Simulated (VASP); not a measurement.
Geometry relaxation, with input and output: Be4TeSe3 (part 1 of 4)

- system: Be4TeSe3 (8 atoms in the cell)
- method: Kohn-Sham DFT of a periodic cell, PBE, VASP PAW PBE potentials, recommended, no spin polarisation (VASP 6.6.1)

The structure was built on a prototype by a generator; it need not be a known phase.

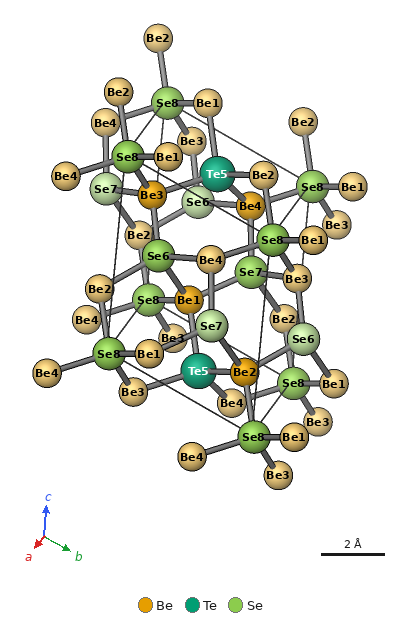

*The structure as given in the input (ball-and-stick view of the cell of the calculation, set on other vectors, seen slightly off an axis; neighbours outside the cell are drawn fainter; atoms are numbered from 1 in the order of the input).*

Near neighbours in the crystal (not all of them lie inside the picture): Be has 3 Se at 2.05 to 2.51 Å and 1 Te at 2.17 to 2.40 Å; Te has 4 Be at 2.17 to 2.40 Å; Se has 4 Be at 2.05 to 2.51 Å.

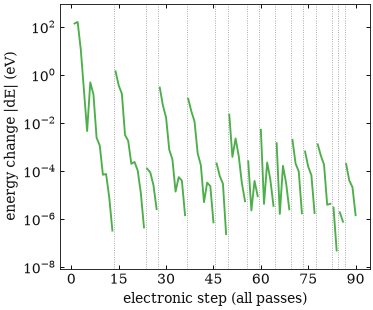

*Convergence of the self-consistent field: energy change |dE| against the electronic step. Each stretch between dotted lines is the SCF of one geometry step of a relaxation.*

The 16 ionic steps take 2 to 13 electronic steps each. The density is held fixed in the first few steps, and dE rises again when its update begins.

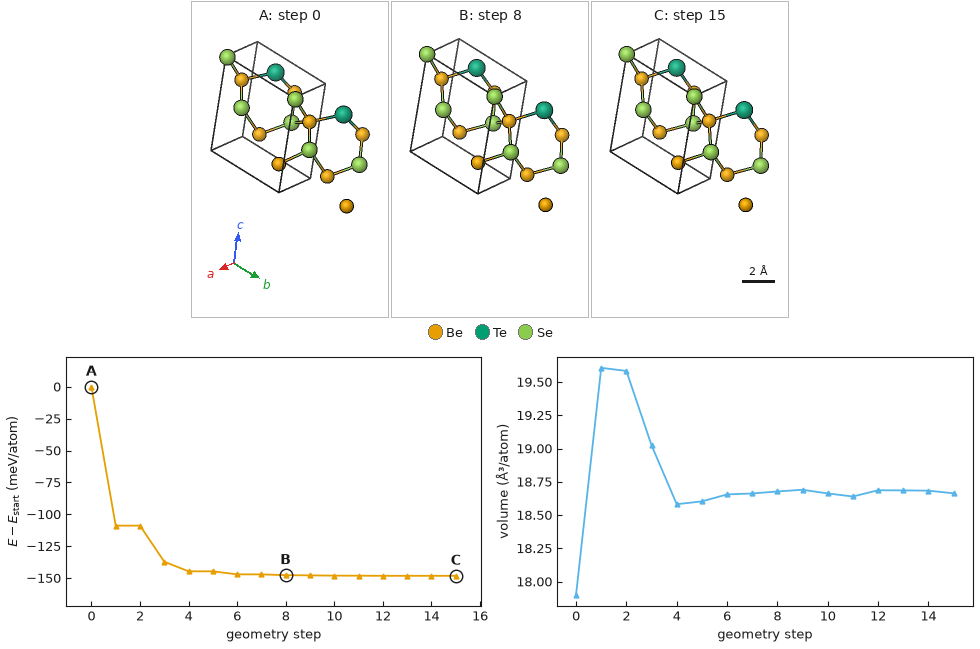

*Frames of the relaxation (ball-and-stick view of the reduced cell, repeated 1 × 2 × 1, seen slightly off an axis) above the curves, on which the letters mark them (steps are counted from 0).*

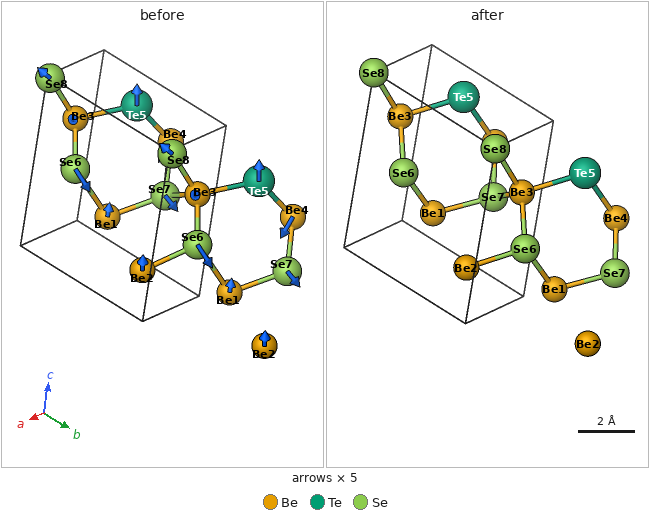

*Before (left) and after (right) the relaxation, at one scale (ball-and-stick view of the reduced cell, repeated 1 × 2 × 1, seen slightly off an axis). The blue arrows give the displacements (without the part carried along by the change of the cell), magnified 5 times.*

Se6 moves most relative to the cell: 0.21 Å. Largest moves by element: Se 0.21 Å, Be 0.19 Å, Te 0.17 Å. The drawn cell changes as follows: a 5.226 → 5.309 Å (+1.6 %), b 5.320 → 5.306 Å (−0.3 %), c 6.293 → 6.495 Å (+3.2 %), α 114.5° → 114.1°, β 113.3° → 114.1°, γ 90.1° → 90.0°; the volume changes by +4.3 %. Distances before and after: Be1–Se6 2.513 → 2.269 Å, Be4–Te5 2.171 → 2.411 Å, Be3–Se6 2.047 → 2.270 Å, Be3–Se8 2.046 → 2.249 Å. Among the angles that change: Te5–Be4–Se8 121.9° → 107.3°, Be3–Te5–Be4 123.6° → 110.1°, Be1–Se6–Be2 103.1° → 111.8°. The space group (tolerance 0.01 Å) goes from P1 (No. 1) to I-42m (No. 121). After 15 geometry steps the energy has fallen by 148 meV per atom. Largest force component: 2.1 eV/Å at the start, 0.013 eV/Å at the end. (Atoms are counted from 1 in the order of the input.)

These pictures come from the run below.

INCAR
```
SYSTEM = Be4TeSe3
PREC = Normal ; ENCUT = 520
EDIFF = 1E-5 ; ISMEAR = 0
SIGMA = 0.05 ; LREAL = Auto
LASPH = .TRUE. ; NELM = 80
ALGO = Fast ; ISIF = 3
LWAVE = .FALSE. ; LCHARG = .FALSE.
GGA = PE ; IBRION = 2
NSW = 110 ; EDIFFG = -0.03
ISYM = 0 ; KPAR = 2
```

KPOINTS
```
Automatic mesh
0
G
  5 5 5
  0 0 0
```

POSCAR
```
Be4TeSe3
1.0
   -2.6796490000      2.6686636100      5.1923441500
    2.6360736700     -2.5529308100      5.1125868600
    2.6836161300      2.5568979400     -5.1344027600
Be Te Se
4 1 3
Direct
    0.3486777900      0.8738450000      0.9890574000
    0.8657068100      0.3449289000      0.9804720600
    0.6443829800      0.6261668800      0.5241387400
    0.1132086900      0.1198414900      0.4632723900
    0.4708666500      0.4701212600      0.9768519300
    0.7607306700      0.2893637800      0.5355728500
    0.2581212300      0.7781847600      0.5289871100
    0.9708697700      0.9729751600      0.9598267300
```

Launch command:
```bash
cat potpaw_PBE.64/Be/POTCAR potpaw_PBE.64/Te/POTCAR potpaw_PBE.64/Se/POTCAR > POTCAR
mpirun -np 2 vasp_std > vasp.out
```

OSZICAR
```
N       E                     dE             d eps       ncg     rms          rms(c)
DAV:   1     0.137406349116E+03    0.13741E+03   -0.12828E+04  2646   0.128E+03
DAV:   2    -0.219890145491E+02   -0.15940E+03   -0.15167E+03  3705   0.202E+02
DAV:   3    -0.332346410253E+02   -0.11246E+02   -0.11147E+02  3360   0.599E+01
DAV:   4    -0.334560576847E+02   -0.22142E+00   -0.22073E+00  3498   0.930E+00
DAV:   5    -0.334606293123E+02   -0.45716E-02   -0.45691E-02  3233   0.127E+00    0.797E+00
RMM:   6    -0.329743514348E+02    0.48628E+00   -0.37829E-01  2646   0.305E+00    0.490E+00
RMM:   7    -0.328200919182E+02    0.15426E+00   -0.78329E-01  2646   0.411E+00    0.645E-01
RMM:   8    -0.328224989176E+02   -0.24070E-02   -0.73803E-02  2646   0.173E+00    0.121E-01
RMM:   9    -0.328236394086E+02   -0.11405E-02   -0.14708E-02  2767   0.678E-01    0.124E-01
RMM:  10    -0.328237084542E+02   -0.69046E-04   -0.25590E-03  2646   0.340E-01    0.408E-02
RMM:  11    -0.328237829338E+02   -0.74480E-04   -0.64883E-04  2693   0.154E-01    0.286E-02
RMM:  12    -0.328237909197E+02   -0.79859E-05   -0.12087E-04  2572   0.668E-02    0.368E-02
RMM:  13    -0.328237905926E+02    0.32709E-06   -0.17349E-05  1718   0.258E-02
   1 F= -.32823791E+02 E0= -.32823791E+02  d E =-.328238E+02
       N       E                     dE             d eps       ncg     rms          rms(c)
DAV:   1    -0.342261977950E+02   -0.14024E+01   -0.53114E+01  2746   0.375E+01    0.535E+00
RMM:   2    -0.338619640211E+02    0.36423E+00   -0.29951E+00  2646   0.106E+01    0.268E+00
RMM:   3    -0.336994554966E+02    0.16251E+00   -0.86065E-01  2646   0.487E+00    0.131E+00
RMM:   4    -0.336963117668E+02    0.31437E-02   -0.19646E-01  2764   0.250E+00    0.649E-01
RMM:   5    -0.336945146147E+02    0.17972E-02   -0.21586E-02  2670   0.111E+00    0.230E-01
RMM:   6    -0.336947121739E+02   -0.19756E-03   -0.71015E-03  2683   0.463E-01    0.148E-01
RMM:   7    -0.336949484497E+02   -0.23628E-03   -0.20096E-03  2735   0.235E-01    0.819E-02
RMM:   8    -0.336948428639E+02    0.10559E-03   -0.43021E-04  2648   0.124E-01    0.185E-02
RMM:   9    -0.336948549983E+02   -0.12134E-04   -0.11537E-04  2647   0.595E-02    0.125E-02
RMM:  10    -0.336948545553E+02    0.44298E-06   -0.14248E-05  1677   0.260E-02
   2 F= -.33694855E+02 E0= -.33694855E+02  d E =-.871064E+00
       N       E                     dE             d eps       ncg     rms          rms(c)
DAV:   1    -0.336949793873E+02   -0.12439E-03   -0.10128E-02  3071   0.516E-01    0.789E-02
RMM:   2    -0.336948933219E+02    0.86065E-04   -0.52056E-04  2646   0.137E-01    0.346E-02
RMM:   3    -0.336948679273E+02    0.25395E-04   -0.22958E-04  2647   0.721E-02    0.108E-02
RMM:   4    -0.336948704820E+02   -0.25547E-05   -0.26687E-05  1731   0.325E-02
   3 F= -.33694870E+02 E0= -.33694870E+02  d E =-.871080E+00
       N       E                     dE             d eps       ncg     rms          rms(c)
DAV:   1    -0.339901074468E+02   -0.29524E+00   -0.88995E+00  2791   0.155E+01    0.204E+00
RMM:   2    -0.339374694753E+02    0.52638E-01   -0.43650E-01  2646   0.382E+00    0.775E-01
RMM:   3    -0.339208406213E+02    0.16629E-01   -0.14369E-01  2648   0.190E+00    0.345E-01
RMM:   4    -0.339216020435E+02   -0.76142E-03   -0.19225E-02  2775   0.839E-01    0.291E-01
RMM:   5    -0.339212993510E+02    0.30269E-03   -0.31824E-03  2646   0.378E-01    0.733E-02
RMM:   6    -0.339212855955E+02    0.13756E-04   -0.10190E-03  2656   0.177E-01    0.730E-02
RMM:   7    -0.339213406967E+02   -0.55101E-04   -0.43717E-04  2704   0.998E-02    0.420E-02
RMM:   8    -0.339213013672E+02    0.39330E-04   -0.12485E-04  2638   0.598E-02    0.161E-02
RMM:   9    -0.339213028052E+02   -0.14381E-05   -0.24211E-05  1769   0.283E-02
   4 F= -.33921303E+02 E0= -.33921303E+02  d E =-.226432E+00
       N       E                     dE             d eps       ncg     rms          rms(c)
DAV:   1    -0.340225332740E+02   -0.10123E+00   -0.57994E+00  3196   0.126E+01    0.165E+00
RMM:   2    -0.339923645403E+02    0.30169E-01   -0.28978E-01  2646   0.317E+00    0.649E-01
RMM:   3    -0.339808794740E+02    0.11485E-01   -0.90763E-02  2647   0.154E+00    0.263E-01
RMM:   4    -0.339814163084E+02   -0.53683E-03   -0.13122E-02  2778   0.696E-01    0.229E-01
RMM:   5    -0.339812432825E+02    0.17303E-03   -0.18317E-03  2648   0.303E-01    0.696E-02
RMM:   6    -0.339812482637E+02   -0.49813E-05   -0.62712E-04  2662   0.140E-01    0.528E-02
RMM:   7    -0.339812808510E+02   -0.32587E-04   -0.26896E-04  2691   0.790E-02    0.351E-02
RMM:   8    -0.339812576968E+02    0.23154E-04   -0.76691E-05  2604   0.479E-02    0.111E-02
RMM:   9    -0.339812584138E+02   -0.71702E-06   -0.13462E-05  1651   0.219E-02
   5 F= -.33981258E+02 E0= -.33981258E+02  d E =-.286388E+00
       N       E                     dE             d eps       ncg     rms          rms(c)
DAV:   1    -0.339814614240E+02   -0.20373E-03   -0.13367E-02  3271   0.608E-01    0.744E-02
RMM:   2    -0.339814007578E+02    0.60666E-04   -0.69897E-04  2646   0.156E-01    0.318E-02
RMM:   3    -0.339813717277E+02    0.29030E-04   -0.20513E-04  2648   0.743E-02    0.116E-02
RMM:   4    -0.339813719602E+02   -0.23248E-06   -0.33122E-05  1864   0.344E-02
   6 F= -.33981372E+02 E0= -.33981372E+02  d E =-.286501E+00
       N       E                     dE             d eps       ncg     rms          rms(c)
DAV:   1    -0.340033659047E+02   -0.21994E-01   -0.13329E+00  3116   0.606E+00    0.815E-01
RMM:   2    -0.340029833246E+02    0.38258E-03   -0.66883E-02  2646   0.152E+00    0.261E-01
RMM:   3    -0.340007297081E+02    0.22536E-02   -0.93943E-03  2646   0.604E-01    0.137E-01
RMM:   4    -0.340003178986E+02    0.41181E-03   -0.30281E-03  2649   0.299E-01    0.720E-02
RMM:   5    -0.340003481793E+02   -0.30281E-04   -0.37303E-04  2741   0.127E-01    0.431E-02
RMM:   6    -0.340003536179E+02   -0.54386E-05   -0.73581E-05  2590   0.525E-02
   7 F= -.34000354E+02 E0= -.34000354E+02  d E =-.189817E-01
       N       E                     dE             d eps       ncg     rms          rms(c)
DAV:   1    -0.340005993112E+02   -0.25113E-03   -0.24698E-02  3276   0.826E-01    0.101E-01
RMM:   2    -0.340006015769E+02   -0.22656E-05   -0.13000E-03  2648   0.208E-01    0.343E-02
RMM:   3    -0.340005632142E+02    0.38363E-04   -0.17887E-04  2649   0.824E-02    0.216E-02
RMM:   4    -0.340005543645E+02    0.88496E-05   -0.58192E-05  2517   0.413E-02
   8 F= -.34000554E+02 E0= -.34000554E+02  d E =-.191824E-01
       N       E                     dE             d eps       ncg     rms          rms(c)
DAV:   1    -0.340057418432E+02   -0.51786E-02   -0.21620E-01  2936   0.249E+00    0.252E-01
RMM:   2    -0.340057460646E+02   -0.42214E-05   -0.94691E-03  2646   0.561E-01    0.893E-02
RMM:   3    -0.340055214871E+02    0.22458E-03   -0.14099E-03  2646   0.229E-01    0.530E-02
RMM:   4    -0.340054780118E+02    0.43475E-04   -0.38348E-04  2648   0.109E-01    0.232E-02
RMM:   5    -0.340054815046E+02   -0.34928E-05   -0.50456E-05  2170   0.471E-02
   9 F= -.34005482E+02 E0= -.34005482E+02  d E =-.492714E-02
       N       E                     dE             d eps       ncg     rms          rms(c)
DAV:   1    -0.340069002421E+02   -0.14222E-02   -0.15735E-01  3226   0.213E+00    0.215E-01
RMM:   2    -0.340068986273E+02    0.16148E-05   -0.69569E-03  2646   0.480E-01    0.757E-02
RMM:   3    -0.340067360809E+02    0.16255E-03   -0.10494E-03  2646   0.197E-01    0.454E-02
RMM:   4    -0.340067052319E+02    0.30849E-04   -0.28391E-04  2650   0.939E-02    0.202E-02
RMM:   5    -0.340067077491E+02   -0.25172E-05   -0.37727E-05  1927   0.408E-02
  10 F= -.34006708E+02 E0= -.34006708E+02  d E =-.615338E-02
       N       E                     dE             d eps       ncg     rms          rms(c)
DAV:   1    -0.340086830357E+02   -0.19778E-02   -0.56797E-02  2881   0.132E+00    0.143E-01
RMM:   2    -0.340084817460E+02    0.20129E-03   -0.17593E-03  2646   0.249E-01    0.576E-02
RMM:   3    -0.340083870638E+02    0.94682E-04   -0.49980E-04  2646   0.117E-01    0.242E-02
RMM:   4    -0.340083887739E+02   -0.17100E-05   -0.99144E-05  2708   0.551E-02
  11 F= -.34008389E+02 E0= -.34008389E+02  d E =-.168102E-02
       N       E                     dE             d eps       ncg     rms          rms(c)
DAV:   1    -0.340090252010E+02   -0.63814E-03   -0.37954E-02  3156   0.108E+00    0.117E-01
RMM:   2    -0.340088753012E+02    0.14990E-03   -0.12058E-03  2646   0.204E-01    0.475E-02
RMM:   3    -0.340088091689E+02    0.66132E-04   -0.36127E-04  2646   0.974E-02    0.210E-02
RMM:   4    -0.340088109288E+02   -0.17599E-05   -0.69355E-05  2608   0.459E-02
  12 F= -.34008811E+02 E0= -.34008811E+02  d E =-.210318E-02
       N       E                     dE             d eps       ncg     rms          rms(c)
DAV:   1    -0.340100891057E+02   -0.12799E-02   -0.71874E-02  2901   0.144E+00    0.175E-01
RMM:   2    -0.340096576563E+02    0.43145E-03   -0.29515E-03  2646   0.334E-01    0.777E-02
RMM:   3    -0.340094739535E+02    0.18370E-03   -0.10556E-03  2646   0.166E-01    0.281E-02
RMM:   4    -0.340094778332E+02   -0.38798E-05   -0.15804E-04  2778   0.750E-02    0.249E-02
RMM:   5    -0.340094735552E+02    0.42781E-05   -0.20946E-05  1649   0.329E-02
  13 F= -.34009474E+02 E0= -.34009474E+02  d E =-.662626E-03
       N       E                     dE             d eps       ncg     rms          rms(c)
DAV:   1    -0.340094748484E+02    0.29848E-05   -0.47103E-05  3211   0.369E-02    0.903E-03
RMM:   2    -0.340094748001E+02    0.48288E-07   -0.15726E-06  1483   0.835E-03
  14 F= -.34009475E+02 E0= -.34009475E+02  d E =-.663871E-03
       N       E                     dE             d eps       ncg     rms          rms(c)
DAV:   1    -0.340094767340E+02   -0.18856E-05   -0.14218E-04  3221   0.648E-02    0.831E-03
RMM:   2    -0.340094759648E+02    0.76916E-06   -0.63201E-06  1395   0.153E-02
  15 F= -.34009476E+02 E0= -.34009476E+02  d E =-.665036E-03
       N       E                     dE             d eps       ncg     rms          rms(c)
DAV:   1    -0.340096699815E+02   -0.19325E-03   -0.19554E-02  2931   0.738E-01    0.819E-02
RMM:   2    -0.340096300903E+02    0.39891E-04   -0.92338E-04  2646   0.173E-01    0.318E-02
RMM:   3    -0.340096090635E+02    0.21027E-04   -0.21388E-04  2647   0.788E-02    0.153E-02
RMM:   4    -0.340096104934E+02   -0.14299E-05   -0.36087E-05  1917   0.351E-02
  16 F= -.34009610E+02 E0= -.34009610E+02  d E =-.134529E-03
```

Parts of OUTCAR
```
SYSTEM = Be4TeSe3
   PREC = Normal
   ENCUT = 520
   EDIFF = 1E-5
   ISMEAR = 0
   LREAL = Auto
   LASPH = .TRUE.
   NELM = 80
   ISIF = 3
   GGA = PE
   IBRION = 2
   NSW = 110
   EDIFFG = -0.03
   ISYM = 0

 ion  position               nearest neighbor table
   1  0.349  0.874  0.989-   7 2.21   8 2.22   5 2.38   6 2.51
   2  0.866  0.345  0.980-   8 2.16   6 2.21   5 2.40   7 2.51
   3  0.644  0.626  0.524-   8 2.05   6 2.05   5 2.32   7 2.38
   4  0.113  0.120  0.463-   8 2.17   5 2.17   7 2.25   6 2.39
   5  0.471  0.470  0.977-   4 2.17   3 2.32   1 2.38   2 2.40
   6  0.761  0.289  0.536-   3 2.05   2 2.21   4 2.39   1 2.51
   7  0.258  0.778  0.529-   1 2.21   4 2.25   3 2.38   2 2.51
   8  0.971  0.973  0.960-   3 2.05   2 2.16   4 2.17   1 2.22

IMPORTANT INFORMATION: All symmetrisations will be switched off!
NOSYMM: (Re-)initialisation of all symmetry stuff for point group C_1.

----------------------------------------------------------------------------------------

                                     Primitive cell

  volume of cell :     143.2097

  direct lattice vectors                    reciprocal lattice vectors
    -2.679649000  2.668663610  5.192344150     0.000247275  0.190314497  0.094904580
     2.636073670 -2.552930810  5.112586860     0.188383087 -0.001227998  0.097851308
     2.683616130  2.556897940 -5.134402760     0.187832719  0.191239402 -0.001353507

  length of vectors
     6.423606619  6.293241177  6.332583542     0.212665343  0.212284182  0.268058709

  position of ions in fractional coordinates (direct lattice)
     0.348677790  0.873845000  0.989057400
     0.865706810  0.344928900  0.980472060
     0.644382980  0.626166880  0.524138740
     0.113208690  0.119841490  0.463272390
     0.470866650  0.470121260  0.976851930
     0.760730670  0.289363780  0.535572850
     0.258121230  0.778184760  0.528987110
     0.970869770  0.972975160  0.959826730

  ion indices of the primitive-cell ions
   primitive index   ion index
                 1           1
                 2           2
                 3           3
                 4           4
                 5           5
                 6           6
                 7           7
                 8           8

----------------------------------------------------------------------------------------

 KPOINTS: Automatic mesh

Automatic generation of k-mesh.
 Grid dimensions read from file:
 generate k-points for:    5    5    5

 Generating k-lattice:

  Cartesian coordinates                     Fractional coordinates (reciprocal lattice)
     0.000049455  0.038062899  0.018980916     0.200000000 -0.000000000  0.000000000
     0.037676617 -0.000245600  0.019570262     0.000000000  0.200000000  0.000000000
     0.037566544  0.038247880 -0.000270701     0.000000000 -0.000000000  0.200000000

  Length of vectors
     0.042533069  0.042456836  0.053611742

  Shift w.r.t. Gamma in fractional coordinates (k-lattice)
     0.000000000  0.000000000  0.000000000

 Subroutine IBZKPT returns following result:
 ===========================================

 Found     63 irreducible k-points:

 Following reciprocal coordinates:
            Coordinates               Weight
  0.000000  0.000000  0.000000      1.000000
  0.200000  0.000000  0.000000      2.000000
  0.400000  0.000000  0.000000      2.000000
 -0.000000  0.200000 -0.000000      2.000000
  0.200000  0.200000 -0.000000      2.000000
  0.400000  0.200000 -0.000000      2.000000
 -0.400000  0.200000 -0.000000      2.000000
 -0.200000  0.200000 -0.000000      2.000000
 -0.000000  0.400000  0.000000      2.000000
  0.200000  0.400000  0.000000      2.000000
  0.400000  0.400000  0.000000      2.000000
 -0.400000  0.400000 -0.000000      2.000000
 -0.200000  0.400000 -0.000000      2.000000
 -0.000000 -0.000000  0.200000      2.000000
  0.200000  0.000000  0.200000      2.000000
  0.400000 -0.000000  0.200000      2.000000
 -0.400000 -0.000000  0.200000      2.000000
 -0.200000  0.000000  0.200000      2.000000
 -0.000000  0.200000  0.200000      2.000000
  0.200000  0.200000  0.200000      2.000000
  0.400000  0.200000  0.200000      2.000000
 -0.400000  0.200000  0.200000      2.000000
 -0.200000  0.200000  0.200000      2.000000
 -0.000000  0.400000  0.200000      2.000000
 [... further k-points ...]
```

(Continued in part 2 of 4.)

The PBE cell relaxation behind this (8 atoms in its input) took 6.7 min of wall time on 2 MPI ranks of Intel Xeon Platinum 8488C (Sapphire Rapids). The host was shared, so the time is rough.

Checking the settings:

There is a warning in the output of the VASP run above:

```
You have a (more or less) 'small supercell' and for smaller cells
it is recommended to use the reciprocal-space projection scheme!
The real-space optimization is not efficient for small cells and it
is also less accurate ...
Therefore, set LREAL=.FALSE. in the INCAR file.
```

LREAL = Auto evaluates the projectors on a real-space grid. That approximation is meant to save time in large cells, and LREAL = .FALSE. avoids its error.

The run was repeated with this line in the INCAR, all else as before:

```
LREAL = .FALSE.
```

The warning no longer appears.

|  | first run | second run |
| --- | --- | --- |
| energy per atom, σ → 0 (eV) | -4.2512 | -4.2510 |
| relaxed length of the first cell vector (Å) | 6.495 | 6.498 |

Here the values hardly move, which could only be known by checking. The table's cell vectors are those of the input file, which needn't be the axes named or drawn above.

Both runs used VASP 6.6.1, the later one in a build with local bug fixes. The second took 6.9 min on one core of an Intel Xeon 6975P-C, on a shared host.
